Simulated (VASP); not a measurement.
# Geometry relaxation, with input and output: SrO (part 3 of 3)

SrO (2 atoms in the cell); Kohn-Sham DFT of a periodic cell, PBE, VASP PAW PBE potentials, recommended, no spin polarisation (VASP 6.6.1); cutoff 230 eV, 10×10×10 k-mesh, Gaussian smearing of 0.02 eV. The structure was built on a prototype by a generator; it need not be a known phase.

Geometry of the input (Å; fractional positions):
```
0.0000  2.5650  2.5650
2.5650  0.0000  2.5650
2.5650  2.5650  0.0000
Sr 0.0000  0.0000  0.0000
O  0.5000  0.5000  0.5000
```

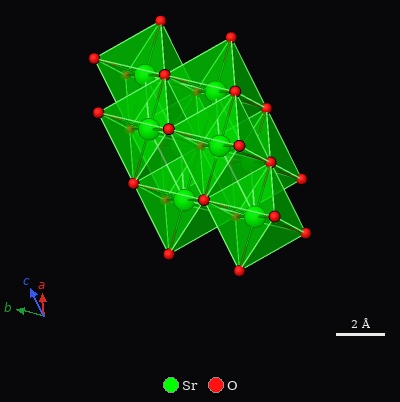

*The geometry at step 8, counting from 0 (polyhedral view of the cell of the calculation, seen at an oblique angle; polyhedra are completed across the faces of the cell).*

**Parts of OUTCAR, continued**
```
  FORCE on cell =-STRESS in cart. coord.  units (eV):
  Direction    XX          YY          ZZ          XY          YZ          ZX
  --------------------------------------------------------------------------------------
  -------------------------------------------------------------------------------------
  Total       -4.4031201     -4.4031201     -4.4031201      0.0000000     -0.0000000      0.0000000
  in kB     -244.7204558   -244.7204558   -244.7204558      0.0000000     -0.0000000      0.0000000
  external PRESSURE =    -244.7204558 kB  Pullay stress =       0.0000000 kB

 VOLUME and BASIS-vectors are now :
 -----------------------------------------------------------------------------
  energy-cutoff  :      230.00
  volume of cell :       28.83
      direct lattice vectors                 reciprocal lattice vectors
     0.000000000  2.433643435  2.433643435    -0.205453269  0.205453269  0.205453269
     2.433643435 -0.000000000  2.433643435     0.205453269 -0.205453269  0.205453269
     2.433643435  2.433643435  0.000000000     0.205453269  0.205453269 -0.205453269

 POSITION                                       TOTAL-FORCE (eV/Angst)
 -----------------------------------------------------------------------------------
      0.00000      0.00000      0.00000        -0.000000     -0.000000      0.000000
      2.43364      2.43364      2.43364         0.000000      0.000000     -0.000000
 -----------------------------------------------------------------------------------
    total drift:                               -0.000000      0.000000     -0.000000

  FREE ENERGIE OF THE ION-ELECTRON SYSTEM (eV)
  ---------------------------------------------------
  free  energy   TOTEN  =       -13.6534201352 eV

  energy  without entropy=      -13.6533892827  energy(sigma->0) =      -13.65340471

[... ionic steps 4 to 14 ...]

--------------------------------------- Ionic step       15  -------------------------------------------

 number of electron      16.0000000 magnetization

------------------------ aborting loop because EDIFF is reached ----------------------------------------

  FORCE on cell =-STRESS in cart. coord.  units (eV):
  Direction    XX          YY          ZZ          XY          YZ          ZX
  --------------------------------------------------------------------------------------
  -------------------------------------------------------------------------------------
  Total       -0.0435075     -0.0435075     -0.0435075      0.0000000     -0.0000000      0.0000000
  in kB       -2.6180207     -2.6180207     -2.6180207      0.0000000     -0.0000000      0.0000000
  external PRESSURE =      -2.6180207 kB  Pullay stress =       0.0000000 kB

 VOLUME and BASIS-vectors are now :
 -----------------------------------------------------------------------------
  energy-cutoff  :      230.00
  volume of cell :       26.63
      direct lattice vectors                 reciprocal lattice vectors
     0.000000000  2.370047515  2.370047515    -0.210966235  0.210966235  0.210966235
     2.370047515 -0.000000000  2.370047515     0.210966235 -0.210966235  0.210966235
     2.370047515  2.370047515 -0.000000000     0.210966235  0.210966235 -0.210966235

 POSITION                                       TOTAL-FORCE (eV/Angst)
 -----------------------------------------------------------------------------------
      0.00000      0.00000      0.00000        -0.000000     -0.000000     -0.000000
      2.37005      2.37005      2.37005         0.000000      0.000000      0.000000
 -----------------------------------------------------------------------------------
    total drift:                               -0.000000      0.000000     -0.000000

  FREE ENERGIE OF THE ION-ELECTRON SYSTEM (eV)
  ---------------------------------------------------
  free  energy   TOTEN  =       -13.8382671960 eV

  energy  without entropy=      -13.8382671960  energy(sigma->0) =      -13.83826720

--------------------------------------- Ionic step       16  -------------------------------------------

 number of electron      15.9999999 magnetization

------------------------ aborting loop because EDIFF is reached ----------------------------------------

  FORCE on cell =-STRESS in cart. coord.  units (eV):
  Direction    XX          YY          ZZ          XY          YZ          ZX
  --------------------------------------------------------------------------------------
  -------------------------------------------------------------------------------------
  Total        0.0943380      0.0943380      0.0943380      0.0000000      0.0000000     -0.0000000
  in kB        5.6901542      5.6901542      5.6901542      0.0000000      0.0000000     -0.0000000
  external PRESSURE =       5.6901542 kB  Pullay stress =       0.0000000 kB

 VOLUME and BASIS-vectors are now :
 -----------------------------------------------------------------------------
  energy-cutoff  :      230.00
  volume of cell :       26.56
      direct lattice vectors                 reciprocal lattice vectors
     0.000000000  2.368178122  2.368178122    -0.211132767  0.211132767  0.211132767
     2.368178122 -0.000000000  2.368178122     0.211132767 -0.211132767  0.211132767
     2.368178122  2.368178122 -0.000000000     0.211132767  0.211132767 -0.211132767

 POSITION                                       TOTAL-FORCE (eV/Angst)
 -----------------------------------------------------------------------------------
      0.00000      0.00000      0.00000         0.000000      0.000000      0.000000
      2.36818      2.36818      2.36818        -0.000000     -0.000000     -0.000000
 -----------------------------------------------------------------------------------
    total drift:                               -0.000000      0.000000     -0.000000

  FREE ENERGIE OF THE ION-ELECTRON SYSTEM (eV)
  ---------------------------------------------------
  free  energy   TOTEN  =       -13.8382130634 eV

  energy  without entropy=      -13.8382130634  energy(sigma->0) =      -13.83821306

--------------------------------------- Ionic step       17  -------------------------------------------

 number of electron      15.9999999 magnetization

 Free energy of the ion-electron system (eV)
  ---------------------------------------------------
  ext. energy  EPLUGINS =         0.00000000
  ---------------------------------------------------
  free energy    TOTEN  =       -13.83828669 eV

  energy without entropy =      -13.83828669  energy(sigma->0) =      -13.83828669

 E-fermi :   3.3631     XC(G=0): -11.2405

 val. band max:        3.2499614473   @ k =   0.5000   0.5000   0.0000
 cond. band min:       5.9967303228   @ k =   0.5000   0.5000   0.0000
 fundamental gap:      2.7467688755
 Fermi energy:         3.3630586821

 k-point     1 :       0.0000    0.0000    0.0000
  band No.  band energies     occupation
      1     -28.7180      2.00000
      2     -12.6781      2.00000
      3      -9.9353      2.00000
      4      -9.9353      2.00000
      5      -9.9353      2.00000
      6       2.8717      2.00000
      7       2.8717      2.00000
      8       2.8717      2.00000
      9       8.9662      0.00000
     10       9.6852      0.00000
     11       9.6852      0.00000
     12       9.6852      0.00000

 k-point     2 :       0.1000    0.0000    0.0000
  band No.  band energies     occupation
      1     -28.6817      2.00000
      2     -12.9438      2.00000
      3      -9.9461      2.00000
      4      -9.9461      2.00000
      5      -9.7342      2.00000
      6       2.5874      2.00000
      7       2.7198      2.00000
      8       2.7198      2.00000
      9       9.4952      0.00000
     10       9.5761      0.00000
     11       9.9451      0.00000
     12       9.9451      0.00000

 k-point     3 :       0.2000    0.0000    0.0000
  band No.  band energies     occupation
      1     -28.5852      2.00000
      2     -13.5561      2.00000
      3      -9.9786      2.00000
      4      -9.9786      2.00000
      5      -9.3425      2.00000
      6       1.7652      2.00000
      7       2.2255      2.00000
      8       2.2255      2.00000
      9       9.5175      0.00000
     10      10.6831      0.00000
     11      10.6831      0.00000
     12      10.7541      0.00000

 k-point     4 :       0.3000    0.0000    0.0000
  band No.  band energies     occupation
      1     -28.4618      2.00000
      2     -14.1710      2.00000
      3     -10.0171      2.00000
      4     -10.0171      2.00000
      5      -8.9799      2.00000
      6       1.0590      2.00000
      7       1.7154      2.00000
      8       1.7155      2.00000
      9       9.8598      0.00000
     10      11.7628      0.00000
     11      11.7628      0.00000
     12      12.2514      0.00000

 k-point     5 :       0.4000    0.0000    0.0000
  band No.  band energies     occupation
      1     -28.3585      2.00000
      2     -14.6225      2.00000
      3     -10.0472      2.00000
      4     -10.0472      2.00000
      5      -8.7463      2.00000
      6       0.5083      2.00000
      7       1.3105      2.00000
      8       1.3105      2.00000
      9      10.4317      0.00000
     10      12.8499      0.00000
     11      12.8499      0.00000
     12      13.3175      0.00000

 [... the levels of 18 k-points are left out ...]

 k-point    24 :       0.4000    0.3000    0.0000
  band No.  band energies     occupation
      1     -28.3090      2.00000
      2     -13.6861      2.00000
      3     -10.7358      2.00000
      4     -10.5205      2.00000
      5     -10.1783      2.00000
      6       2.0678      2.00000
      7       2.7364      2.00000
      8       2.8018      2.00000
      9       6.8676      0.00000
     10      12.3017      0.00000
     11      14.3430      0.00000
     12      14.3443      0.00000

 [... further k-points ...]

------------------------ aborting loop because EDIFF is reached ----------------------------------------

  FORCE on cell =-STRESS in cart. coord.  units (eV):
  Direction    XX          YY          ZZ          XY          YZ          ZX
  --------------------------------------------------------------------------------------
  -------------------------------------------------------------------------------------
  Total        0.0029809      0.0029809      0.0029809      0.0000000      0.0000000      0.0000000
  in kB        0.1795082      0.1795082      0.1795082      0.0000000      0.0000000      0.0000000
  external PRESSURE =       0.1795082 kB  Pullay stress =       0.0000000 kB

 VOLUME and BASIS-vectors are now :
 -----------------------------------------------------------------------------
  energy-cutoff  :      230.00
  volume of cell :       26.61
      direct lattice vectors                 reciprocal lattice vectors
     0.000000000  2.369457488  2.369457488    -0.211018768  0.211018768  0.211018768
     2.369457488 -0.000000000  2.369457488     0.211018768 -0.211018768  0.211018768
     2.369457488  2.369457488 -0.000000000     0.211018768  0.211018768 -0.211018768

 POSITION                                       TOTAL-FORCE (eV/Angst)
 -----------------------------------------------------------------------------------
      0.00000      0.00000      0.00000         0.000000      0.000000      0.000000
      2.36946      2.36946      2.36946        -0.000000     -0.000000     -0.000000
 -----------------------------------------------------------------------------------
    total drift:                               -0.000000      0.000000     -0.000000

  FREE ENERGIE OF THE ION-ELECTRON SYSTEM (eV)
  ---------------------------------------------------
  free  energy   TOTEN  =       -13.8382866886 eV

  energy  without entropy=      -13.8382866886  energy(sigma->0) =      -13.83828669

 reached required accuracy - stopping structural energy minimisation
```

**CONTCAR**
```
SrO
   1.00000000000000
     0.0000000000000000    2.3694574882331412    2.3694574882331412
     2.3694574882331412   -0.0000000000000000    2.3694574882331412
     2.3694574882331412    2.3694574882331412   -0.0000000000000000
  Sr              O
     1     1
Direct
     0.0000000000000000    0.0000000000000000    0.0000000000000000
     0.5000000000000000    0.5000000000000000    0.5000000000000000

  0.00000000E+00  0.00000000E+00  0.00000000E+00
  0.00000000E+00  0.00000000E+00  0.00000000E+00
```

**Trajectory as extended XYZ (Å, eV, eV/Å), 17 frames, from step=0 to step=16**
```
2
Lattice="0.0000 2.5650 2.5650 2.5650 0.0000 2.5650 2.5650 2.5650 0.0000" Properties=species:S:1:pos:R:3:forces:R:3 step=0 energy=-12.33028
Sr    0.0000    0.0000    0.0000    0.0000   0.0000   0.0000
O     2.5650    2.5650    2.5650    0.0000   0.0000   0.0000
2
Lattice="0.0000 1.8024 1.8024 1.8024 -0.0000 1.8024 1.8024 1.8024 0.0000" Properties=species:S:1:pos:R:3:forces:R:3 step=1 energy=10.91547
Sr    3.6049    3.6049    3.6049    0.0000   0.0000   0.0000
O     1.8024    1.8024    1.8024    0.0000   0.0000   0.0000
2
Lattice="0.0000 2.4336 2.4336 2.4336 -0.0000 2.4336 2.4336 2.4336 0.0000" Properties=species:S:1:pos:R:3:forces:R:3 step=2 energy=-13.65342
Sr    0.0000    0.0000    0.0000    0.0000   0.0000   0.0000
O     2.4336    2.4336    2.4336    0.0000   0.0000   0.0000
2
Lattice="0.0000 2.3952 2.3952 2.3952 -0.0000 2.3952 2.3952 2.3952 0.0000" Properties=species:S:1:pos:R:3:forces:R:3 step=3 energy=-13.80229
Sr    4.7905    4.7905    4.7905    0.0000   0.0000   0.0000
O     2.3952    2.3952    2.3952    0.0000   0.0000   0.0000
2
Lattice="0.0000 2.3689 2.3689 2.3689 -0.0000 2.3689 2.3689 2.3689 0.0000" Properties=species:S:1:pos:R:3:forces:R:3 step=4 energy=-13.83827
Sr    0.0000    0.0000    0.0000    0.0000   0.0000   0.0000
O     2.3689    2.3689    2.3689    0.0000   0.0000   0.0000
2
Lattice="0.0000 2.3728 2.3728 2.3728 -0.0000 2.3728 2.3728 2.3728 0.0000" Properties=species:S:1:pos:R:3:forces:R:3 step=5 energy=-13.83778
Sr    0.0000    0.0000    0.0000    0.0000   0.0000   0.0000
O     2.3728    2.3728    2.3728    0.0000   0.0000   0.0000
2
Lattice="0.0000 2.3726 2.3726 2.3726 -0.0000 2.3726 2.3726 2.3726 0.0000" Properties=species:S:1:pos:R:3:forces:R:3 step=6 energy=-13.83785
Sr    0.0000    0.0000    0.0000    0.0000   0.0000   0.0000
O     2.3726    2.3726    2.3726    0.0000   0.0000   0.0000
2
Lattice="0.0000 2.3719 2.3719 2.3719 -0.0000 2.3719 2.3719 2.3719 -0.0000" Properties=species:S:1:pos:R:3:forces:R:3 step=7 energy=-13.83802
Sr    0.0000    0.0000    0.0000    0.0000   0.0000   0.0000
O     2.3719    2.3719    2.3719    0.0000   0.0000   0.0000
2
Lattice="0.0000 2.3719 2.3719 2.3719 -0.0000 2.3719 2.3719 2.3719 -0.0000" Properties=species:S:1:pos:R:3:forces:R:3 step=8 energy=-13.83802
Sr    0.0000    0.0000    0.0000    0.0000   0.0000   0.0000
O     2.3719    2.3719    2.3719    0.0000   0.0000   0.0000
2
Lattice="0.0000 2.3719 2.3719 2.3719 -0.0000 2.3719 2.3719 2.3719 -0.0000" Properties=species:S:1:pos:R:3:forces:R:3 step=9 energy=-13.83803
Sr    0.0000    0.0000    0.0000    0.0000   0.0000   0.0000
O     2.3719    2.3719    2.3719    0.0000   0.0000   0.0000
2
Lattice="0.0000 2.3718 2.3718 2.3718 -0.0000 2.3718 2.3718 2.3718 -0.0000" Properties=species:S:1:pos:R:3:forces:R:3 step=10 energy=-13.83804
Sr    0.0000    0.0000    0.0000    0.0000   0.0000   0.0000
O     2.3718    2.3718    2.3718    0.0000   0.0000   0.0000
2
Lattice="0.0000 2.3717 2.3717 2.3717 -0.0000 2.3717 2.3717 2.3717 -0.0000" Properties=species:S:1:pos:R:3:forces:R:3 step=11 energy=-13.83806
Sr    0.0000    0.0000    0.0000    0.0000   0.0000   0.0000
O     2.3717    2.3717    2.3717    0.0000   0.0000   0.0000
2
Lattice="0.0000 2.3714 2.3714 2.3714 -0.0000 2.3714 2.3714 2.3714 -0.0000" Properties=species:S:1:pos:R:3:forces:R:3 step=12 energy=-13.83811
Sr    0.0000    0.0000    0.0000    0.0000   0.0000   0.0000
O     2.3714    2.3714    2.3714    0.0000   0.0000   0.0000
2
Lattice="0.0000 2.3710 2.3710 2.3710 -0.0000 2.3710 2.3710 2.3710 -0.0000" Properties=species:S:1:pos:R:3:forces:R:3 step=13 energy=-13.83818
Sr    0.0000    0.0000    0.0000    0.0000   0.0000   0.0000
O     2.3710    2.3710    2.3710    0.0000   0.0000   0.0000
2
Lattice="0.0000 2.3700 2.3700 2.3700 -0.0000 2.3700 2.3700 2.3700 -0.0000" Properties=species:S:1:pos:R:3:forces:R:3 step=14 energy=-13.83827
Sr    0.0000    0.0000    0.0000    0.0000   0.0000   0.0000
O     2.3700    2.3700    2.3700    0.0000   0.0000   0.0000
2
Lattice="0.0000 2.3682 2.3682 2.3682 -0.0000 2.3682 2.3682 2.3682 -0.0000" Properties=species:S:1:pos:R:3:forces:R:3 step=15 energy=-13.83821
Sr    0.0000    0.0000    0.0000    0.0000   0.0000   0.0000
O     2.3682    2.3682    2.3682    0.0000   0.0000   0.0000
2
Lattice="0.0000 2.3695 2.3695 2.3695 -0.0000 2.3695 2.3695 2.3695 -0.0000" Properties=species:S:1:pos:R:3:forces:R:3 step=16 energy=-13.83829
Sr    0.0000    0.0000    0.0000    0.0000   0.0000   0.0000
O     2.3695    2.3695    2.3695    0.0000   0.0000   0.0000
```

**Summary**

| quantity | value |
| --- | --- |
| outcome | converged |
| space group (tolerance 0.01 Å) | Fm-3m (225) |
| electrons treated | 16 |
| free energy | −13.8383 eV |
| Fermi energy | 3.363 eV |
| gap on the k-point mesh | 2.75 eV |
| pressure | 0.02 GPa |
| final volume | 26.61 Å³ |
| largest force (length of the vector) at the end | under 0.001 eV/Å |
| final cell | a = 3.351 Å, b = 3.351 Å, c = 3.351 Å, α = 60.00°, β = 60.00°, γ = 60.00° |
| wall time | 98 s |
| peak memory | 0.12 GiB |

The volume changed by more than 5 % on the plane waves of the start, so the result carries a basis error; a second relaxation from the end is advised.

Hardware used: one MPI rank of Intel Xeon Platinum 8375C (Ice Lake). The host was shared with other jobs.

A closer look at the VASP input:

There is a fault in the input of the VASP run above. ENCUT = 230 eV lies below the default cutoff (ENMAX) of the O potential. An incomplete basis shows most in the stress, where it acts as a false pressure (Pulay stress), and so also in a relaxed cell. The usual choice for stresses is about 1.3 times the largest ENMAX.

The run was repeated with this line in the INCAR, and nothing else changed:

```
ENCUT = 520
```

|  | first run | second run |
| --- | --- | --- |
| relaxed volume per atom (Å³) | 13.30 | 17.62 |
| relaxed length of the first cell vector (Å) | 3.351 | 3.680 |
| gap on the k mesh (eV) | 2.75 | 3.28 |

With the change the relaxed volume per atom grows by 4.32 Å³ (32 %) and the gap rises by 0.53 eV. As far as this setting goes, the second run's values are the better ones. The other settings and the input cell are as before, and weren't tested.

Both runs used VASP 6.6.1, the later one in a build with local bug fixes that don't change this comparison. The second took 35 s on one core of an Intel Xeon 6975P-C, on a shared host.

The calculation was started with:

```sh
cat potpaw_PBE.64/Sr_sv/POTCAR potpaw_PBE.64/O/POTCAR > POTCAR
mpirun -np 1 vasp_std > vasp.out
```
